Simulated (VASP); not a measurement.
Geometry relaxation of Ni (part 2 of 2)

Ni (1 atom in the cell); Kohn-Sham DFT of a periodic cell, PBE, VASP PAW PBE potentials, recommended, spin-polarised (VASP 6.6.1); cutoff 250 eV, 20×20×20 k-mesh, Gaussian smearing of 0.1 eV, collinear spins. The structure derives from an entry of the Crystallography Open Database.

Geometry of the input (Å; fractional positions):
```
0.0000  1.7619  1.7619
1.7619  0.0000  1.7619
1.7619  1.7619  0.0000
Ni 0.0000  0.0000  0.0000
```

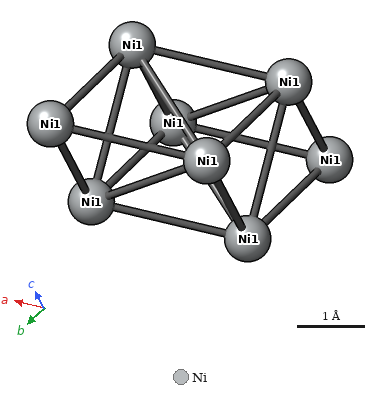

*The geometry at step 2, counting from 0 (ball-and-stick view of the cell of the calculation, seen at an oblique angle; atoms are numbered from 1 in the order of the input).*

## Parts of OUTCAR, continued
```
 val. band max:       11.6359215921   @ k =  -0.2500   0.1000   0.0000
 cond. band min:      11.6384605999   @ k =   0.4000   0.4000   0.0000
 fundamental gap:      0.0025390079
 Fermi energy:        11.6368759483

 spin component 1

 k-point     1 :       0.0000    0.0000    0.0000
  band No.  band energies     occupation
      1       1.5490      1.00000
      2       8.7936      1.00000
      3       8.7936      1.00000
      4       8.7936      1.00000
      5      10.2348      1.00000
      6      10.2348      1.00000
      7      36.6290      0.00000
      8      41.6576      0.00000
      9      41.6577      0.00000

 k-point     2 :       0.0500    0.0000    0.0000
  band No.  band energies     occupation
      1       1.6586      1.00000
      2       8.7609      1.00000
      3       8.8211      1.00000
      4       8.8211      1.00000
      5      10.2223      1.00000
      6      10.2223      1.00000
      7      36.4211      0.00000
      8      40.2018      0.00000
      9      41.4650      0.00000

 k-point     3 :       0.1000    0.0000    0.0000
  band No.  band energies     occupation
      1       1.9828      1.00000
      2       8.6712      1.00000
      3       8.8955      1.00000
      4       8.8955      1.00000
      5      10.1943      1.00000
      6      10.1943      1.00000
      7      35.3254      0.00000
      8      38.5056      0.00000
      9      41.0419      0.00000

 k-point     4 :       0.1500    0.0000    0.0000
  band No.  band energies     occupation
      1       2.5067      1.00000
      2       8.5485      1.00000
      3       8.9906      1.00000
      4       8.9906      1.00000
      5      10.1759      1.00000
      6      10.1759      1.00000
      7      33.0647      0.00000
      8      37.8241      0.00000
      9      40.5915      0.00000

 k-point     5 :       0.2000    0.0000    0.0000
  band No.  band energies     occupation
      1       3.1992      1.00000
      2       8.4311      1.00000
      3       9.0607      1.00000
      4       9.0607      1.00000
      5      10.2074      1.00000
      6      10.2074      1.00000
      7      30.3768      0.00000
      8      37.3991      0.00000
      9      40.1642      0.00000

 [... the levels of 18 k-points are left out ...]

 k-point    24 :      -0.3500    0.0500    0.0000
  band No.  band energies     occupation
      1       5.6277      1.00000
      2       8.8782      1.00000
      3       8.9458      1.00000
      4       9.0727      1.00000
      5      10.6663      1.00000
      6      11.0920      1.00000
      7      22.0636      0.00000
      8      34.9393      0.00000
      9      37.9462      0.00000

 [... further k-points ...]

 spin component 2

 k-point     1 :       0.0000    0.0000    0.0000
  band No.  band energies     occupation
      1       1.5287      1.00000
      2       9.5183      1.00000
      3       9.5183      1.00000
      4       9.5183      1.00000
      5      10.8093      1.00000
      6      10.8093      1.00000
      7      36.4960      0.00000
      8      41.6335      0.00000
      9      41.6335      0.00000

 k-point     2 :       0.0500    0.0000    0.0000
  band No.  band energies     occupation
      1       1.6385      1.00000
      2       9.4819      1.00000
      3       9.5467      1.00000
      4       9.5467      1.00000
      5      10.7961      1.00000
      6      10.7961      1.00000
      7      36.3106      0.00000
      8      40.1947      0.00000
      9      41.4582      0.00000

 k-point     3 :       0.1000    0.0000    0.0000
  band No.  band energies     occupation
      1       1.9634      1.00000
      2       9.3810      1.00000
      3       9.6224      1.00000
      4       9.6224      1.00000
      5      10.7675      1.00000
      6      10.7675      1.00000
      7      35.3091      0.00000
      8      38.4486      0.00000
      9      41.0671      0.00000

 k-point     4 :       0.1500    0.0000    0.0000
  band No.  band energies     occupation
      1       2.4899      1.00000
      2       9.2389      1.00000
      3       9.7130      1.00000
      4       9.7130      1.00000
      5      10.7550      1.00000
      6      10.7550      1.00000
      7      33.1317      0.00000
      8      37.7261      0.00000
      9      40.6445      0.00000

 k-point     5 :       0.2000    0.0000    0.0000
  band No.  band energies     occupation
      1       3.1905      1.00000
      2       9.0917      1.00000
      3       9.7633      1.00000
      4       9.7633      1.00000
      5      10.8092      1.00000
      6      10.8093      1.00000
      7      30.4927      0.00000
      8      37.2965      0.00000
      9      40.2392      0.00000

 [... the levels of 18 k-points are left out ...]

 k-point    24 :      -0.3500    0.0500    0.0000
  band No.  band energies     occupation
      1       5.8610      1.00000
      2       9.3894      1.00000
      3       9.5072      1.00000
      4       9.5551      1.00000
      5      11.3773      0.99988
      6      11.7687      0.03118
      7      22.3294      0.00000
      8      34.8879      0.00000
      9      37.9971      0.00000

 [... further k-points ...]

------------------------ aborting loop because EDIFF is reached ----------------------------------------

  FORCE on cell =-STRESS in cart. coord.  units (eV):
  Direction    XX          YY          ZZ          XY          YZ          ZX
  --------------------------------------------------------------------------------------
  -------------------------------------------------------------------------------------
  Total        2.2582902      2.2582902      2.2582902     -0.0000000      0.0000000      0.0000000
  in kB      385.4346124    385.4346124    385.4346124     -0.0000000      0.0000000      0.0000000
  external PRESSURE =     385.4346124 kB  Pullay stress =       0.0000000 kB

 VOLUME and BASIS-vectors are now :
 -----------------------------------------------------------------------------
  energy-cutoff  :      250.00
  volume of cell :        9.39
      direct lattice vectors                 reciprocal lattice vectors
     0.000000000  1.674312581  1.674312581    -0.298630020  0.298630020  0.298630020
     1.674312581  0.000000000  1.674312581     0.298630020 -0.298630020  0.298630020
     1.674312581  1.674312581  0.000000000     0.298630020  0.298630020 -0.298630020

 POSITION                                       TOTAL-FORCE (eV/Angst)
 -----------------------------------------------------------------------------------
      1.67431      1.67431      3.34863        -0.000000      0.000000      0.000000
 -----------------------------------------------------------------------------------
    total drift:                                0.000000      0.000000     -0.000000

  FREE ENERGIE OF THE ION-ELECTRON SYSTEM (eV)
  ---------------------------------------------------
  free  energy   TOTEN  =        -5.3527410105 eV

  energy  without entropy=       -5.3453929160  energy(sigma->0) =       -5.34906696

--------------------------------------- Ionic step        3  -------------------------------------------

 number of electron       9.9999959 magnetization       0.6200113

------------------------ aborting loop because EDIFF is reached ----------------------------------------

  FORCE on cell =-STRESS in cart. coord.  units (eV):
  Direction    XX          YY          ZZ          XY          YZ          ZX
  --------------------------------------------------------------------------------------
  -------------------------------------------------------------------------------------
  Total       -0.0283986     -0.0283986     -0.0283986      0.0000000      0.0000000      0.0000000
  in kB       -4.3612816     -4.3612816     -4.3612816      0.0000000      0.0000000      0.0000000
  external PRESSURE =      -4.3612816 kB  Pullay stress =       0.0000000 kB

 VOLUME and BASIS-vectors are now :
 -----------------------------------------------------------------------------
  energy-cutoff  :      250.00
  volume of cell :       10.43
      direct lattice vectors                 reciprocal lattice vectors
     0.000000000  1.734286810  1.734286810    -0.288302948  0.288302948  0.288302948
     1.734286810  0.000000000  1.734286810     0.288302948 -0.288302948  0.288302948
     1.734286810  1.734286810  0.000000000     0.288302948  0.288302948 -0.288302948

 POSITION                                       TOTAL-FORCE (eV/Angst)
 -----------------------------------------------------------------------------------
      0.00000      0.00000      0.00000         0.000000      0.000000     -0.000000
 -----------------------------------------------------------------------------------
    total drift:                               -0.000000     -0.000000     -0.000000

  FREE ENERGIE OF THE ION-ELECTRON SYSTEM (eV)
  ---------------------------------------------------
  free  energy   TOTEN  =        -5.4685954480 eV

  energy  without entropy=       -5.4601913274  energy(sigma->0) =       -5.46439339

--------------------------------------- Ionic step        4  -------------------------------------------

 number of electron       9.9999959 magnetization       0.6197497

 Free energy of the ion-electron system (eV)
  ---------------------------------------------------
  ext. energy  EPLUGINS =         0.00000000
  ---------------------------------------------------
  free energy    TOTEN  =        -5.46861623 eV

  energy without entropy =       -5.46022698  energy(sigma->0) =       -5.46442160

 E-fermi :   9.9778     XC(G=0): -13.5107

 val. band max:        9.9777569719   @ k =  -0.4500   0.5000   0.0500
 cond. band min:       9.9783718107   @ k =   0.4500   0.1500   0.0500
 fundamental gap:      0.0006148388
 Fermi energy:         9.9777694884

 spin component 1

 k-point     1 :       0.0000    0.0000    0.0000
  band No.  band energies     occupation
      1       0.6855      1.00000
      2       7.4309      1.00000
      3       7.4309      1.00000
      4       7.4309      1.00000
      5       8.6762      1.00000
      6       8.6762      1.00000
      7      34.1326      0.00000
      8      38.3104      0.00000
      9      38.3104      0.00000

 k-point     2 :       0.0500    0.0000    0.0000
  band No.  band energies     occupation
      1       0.7867      1.00000
      2       7.4040      1.00000
      3       7.4544      1.00000
      4       7.4544      1.00000
      5       8.6660      1.00000
      6       8.6660      1.00000
      7      33.8659      0.00000
      8      36.9183      0.00000
      9      38.0829      0.00000

 k-point     3 :       0.1000    0.0000    0.0000
  band No.  band energies     occupation
      1       1.0867      1.00000
      2       7.3318      1.00000
      3       7.5198      1.00000
      4       7.5198      1.00000
      5       8.6467      1.00000
      6       8.6467      1.00000
      7      32.5128      0.00000
      8      35.5554      0.00000
      9      37.6040      0.00000

 k-point     4 :       0.1500    0.0000    0.0000
  band No.  band energies     occupation
      1       1.5731      1.00000
      2       7.2355      1.00000
      3       7.6048      1.00000
      4       7.6048      1.00000
      5       8.6362      1.00000
      6       8.6362      1.00000
      7      30.1507      0.00000
      8      35.0797      0.00000
      9      37.1112      0.00000

 k-point     5 :       0.2000    0.0000    0.0000
  band No.  band energies     occupation
      1       2.2203      1.00000
      2       7.1375      1.00000
      3       7.6681      1.00000
      4       7.6681      1.00000
      5       8.6632      1.00000
      6       8.6632      1.00000
      7      27.5134      0.00000
      8      34.7237      0.00000
      9      36.6526      0.00000

 [... the levels of 18 k-points are left out ...]

 k-point    24 :      -0.3500    0.0500    0.0000
  band No.  band energies     occupation
      1       4.5829      1.00000
      2       7.5253      1.00000
      3       7.5823      1.00000
      4       7.7109      1.00000
      5       9.0409      1.00000
      6       9.4140      1.00000
      7      19.5088      0.00000
      8      32.2207      0.00000
      9      34.6998      0.00000

 [... further k-points ...]

 spin component 2

 k-point     1 :       0.0000    0.0000    0.0000
  band No.  band energies     occupation
      1       0.6533      1.00000
      2       8.1751      1.00000
      3       8.1751      1.00000
      4       8.1751      1.00000
      5       9.2569      1.00000
      6       9.2570      1.00000
      7      33.9745      0.00000
      8      38.2880      0.00000
      9      38.2881      0.00000

 k-point     2 :       0.0500    0.0000    0.0000
  band No.  band energies     occupation
      1       0.7546      1.00000
      2       8.1447      1.00000
      3       8.1996      1.00000
      4       8.1996      1.00000
      5       9.2461      1.00000
      6       9.2461      1.00000
      7      33.7361      0.00000
      8      36.9082      0.00000
      9      38.0788      0.00000

 k-point     3 :       0.1000    0.0000    0.0000
  band No.  band energies     occupation
      1       1.0551      1.00000
      2       8.0617      1.00000
      3       8.2659      1.00000
      4       8.2659      1.00000
      5       9.2263      1.00000
      6       9.2263      1.00000
      7      32.4944      0.00000
      8      35.4754      0.00000
      9      37.6301      0.00000

 k-point     4 :       0.1500    0.0000    0.0000
  band No.  band energies     occupation
      1       1.5438      1.00000
      2       7.9464      1.00000
      3       8.3458      1.00000
      4       8.3458      1.00000
      5       9.2219      1.00000
      6       9.2219      1.00000
      7      30.2074      0.00000
      8      34.9632      0.00000
      9      37.1620      0.00000

 k-point     5 :       0.2000    0.0000    0.0000
  band No.  band energies     occupation
      1       2.1983      1.00000
      2       7.8200      1.00000
      3       8.3880      1.00000
      4       8.3880      1.00000
      5       9.2728      1.00000
      6       9.2728      1.00000
      7      27.6148      0.00000
      8      34.6024      0.00000
      9      36.7224      0.00000

 [... the levels of 18 k-points are left out ...]

 k-point    24 :      -0.3500    0.0500    0.0000
  band No.  band energies     occupation
      1       4.8027      1.00000
      2       8.0550      1.00000
      3       8.1645      1.00000
      4       8.2055      1.00000
      5       9.7628      0.99882
      6      10.0998      0.04221
      7      19.7549      0.00000
      8      32.1754      0.00000
      9      34.7148      0.00000

 [... further k-points ...]

------------------------ aborting loop because EDIFF is reached ----------------------------------------

  FORCE on cell =-STRESS in cart. coord.  units (eV):
  Direction    XX          YY          ZZ          XY          YZ          ZX
  --------------------------------------------------------------------------------------
  -------------------------------------------------------------------------------------
  Total       -0.0010581     -0.0010581     -0.0010581      0.0000000      0.0000000     -0.0000000
  in kB       -0.1627021     -0.1627021     -0.1627021      0.0000000      0.0000000     -0.0000000
  external PRESSURE =      -0.1627021 kB  Pullay stress =       0.0000000 kB

 VOLUME and BASIS-vectors are now :
 -----------------------------------------------------------------------------
  energy-cutoff  :      250.00
  volume of cell :       10.42
      direct lattice vectors                 reciprocal lattice vectors
     0.000000000  1.733541985  1.733541985    -0.288426819  0.288426819  0.288426819
     1.733541985  0.000000000  1.733541985     0.288426819 -0.288426819  0.288426819
     1.733541985  1.733541985  0.000000000     0.288426819  0.288426819 -0.288426819

 POSITION                                       TOTAL-FORCE (eV/Angst)
 -----------------------------------------------------------------------------------
      1.73354      1.73354      3.46708         0.000000      0.000000      0.000000
 -----------------------------------------------------------------------------------
    total drift:                                0.000000      0.000000     -0.000000

  FREE ENERGIE OF THE ION-ELECTRON SYSTEM (eV)
  ---------------------------------------------------
  free  energy   TOTEN  =        -5.4686162276 eV

  energy  without entropy=       -5.4602269764  energy(sigma->0) =       -5.46442160

 reached required accuracy - stopping structural energy minimisation

 total charge

# of ion       s       p       d       tot
------------------------------------------
    1        0.516   0.535   8.349   9.399

 magnetization (x)

# of ion       s       p       d       tot
------------------------------------------
    1       -0.006  -0.025   0.661   0.629
```

## CONTCAR
```
Ni
   1.00000000000000
     0.0000000000000000    1.7335419852860023    1.7335419852860023
     1.7335419852860023    0.0000000000000000    1.7335419852860023
     1.7335419852860023    1.7335419852860023    0.0000000000000000
  Ni
     1
Direct
     1.0000000000000000    1.0000000000000000    0.0000000000000000

  0.00000000E+00  0.00000000E+00  0.00000000E+00
```

## Trajectory as extended XYZ (Å, eV, eV/Å), 4 frames, from step=0 to step=3
```
1
Lattice="0.0000 1.7619 1.7619 1.7619 0.0000 1.7619 1.7619 1.7619 0.0000" Properties=species:S:1:pos:R:3:forces:R:3 step=0 energy=-5.44350
Ni    0.0000    0.0000    0.0000    0.0000   0.0000   0.0000
1
Lattice="0.0000 1.6743 1.6743 1.6743 0.0000 1.6743 1.6743 1.6743 0.0000" Properties=species:S:1:pos:R:3:forces:R:3 step=1 energy=-5.35274
Ni    1.6743    1.6743    3.3486    0.0000   0.0000   0.0000
1
Lattice="0.0000 1.7343 1.7343 1.7343 0.0000 1.7343 1.7343 1.7343 0.0000" Properties=species:S:1:pos:R:3:forces:R:3 step=2 energy=-5.46860
Ni    0.0000    0.0000    0.0000    0.0000   0.0000   0.0000
1
Lattice="0.0000 1.7335 1.7335 1.7335 0.0000 1.7335 1.7335 1.7335 0.0000" Properties=species:S:1:pos:R:3:forces:R:3 step=3 energy=-5.46862
Ni    1.7335    1.7335    3.4671    0.0000   0.0000   0.0000
```

## Summary

| quantity | value |
| --- | --- |
| outcome | converged |
| space group (tolerance 0.01 Å) | Fm-3m (225) |
| electrons treated | 10 |
| free energy | −5.4686 eV |
| Fermi energy | 9.978 eV |
| gap on the k-point mesh | none (metallic) |
| net moment of the cell | 0.62 μB |
| pressure | −0.02 GPa |
| final volume | 10.42 Å³ |
| largest force (length of the vector) at the end | under 0.001 eV/Å |
| final cell | a = 2.452 Å, b = 2.452 Å, c = 2.452 Å, α = 60.00°, β = 60.00°, γ = 60.00° |
| wall time | 21 s |
| peak memory | 0.13 GiB |

Hardware used: one MPI rank of Intel Xeon 6975P-C (Granite Rapids). The host was shared with other jobs.

A closer look at the VASP input:

There is a fault in the input of the VASP run above. ENCUT = 250 eV lies below the default cutoff (ENMAX) of the Ni potential. An incomplete basis shows most in the stress, where it acts as a false pressure (Pulay stress), and so also in a relaxed cell. The usual choice for stresses is about 1.3 times the largest ENMAX.

So the calculation was run again with this line in the INCAR, and nothing else changed:

```
ENCUT = 360
```

|  | first run | second run |
| --- | --- | --- |
| relaxed volume per atom (Å³) | 10.42 | 10.85 |
| relaxed length of the first cell vector (Å) | 2.452 | 2.485 |
| size of the cell's net moment (μB) | 0.62 | 0.63 |

With the change the relaxed volume per atom grows by 0.43 Å³ (4.1 %). As far as this setting goes, the second run's values are the better ones. The other settings and the input cell are as before, and weren't tested.

Both runs used VASP 6.6.1, the later one in a build with local bug fixes that don't change this comparison. The second took 23 s on one core of an Intel Xeon 6975P-C, on a shared host.

The run was launched with:

```sh
cat potpaw_PBE.64/Ni/POTCAR > POTCAR
mpirun -np 1 vasp_std > vasp.out
```
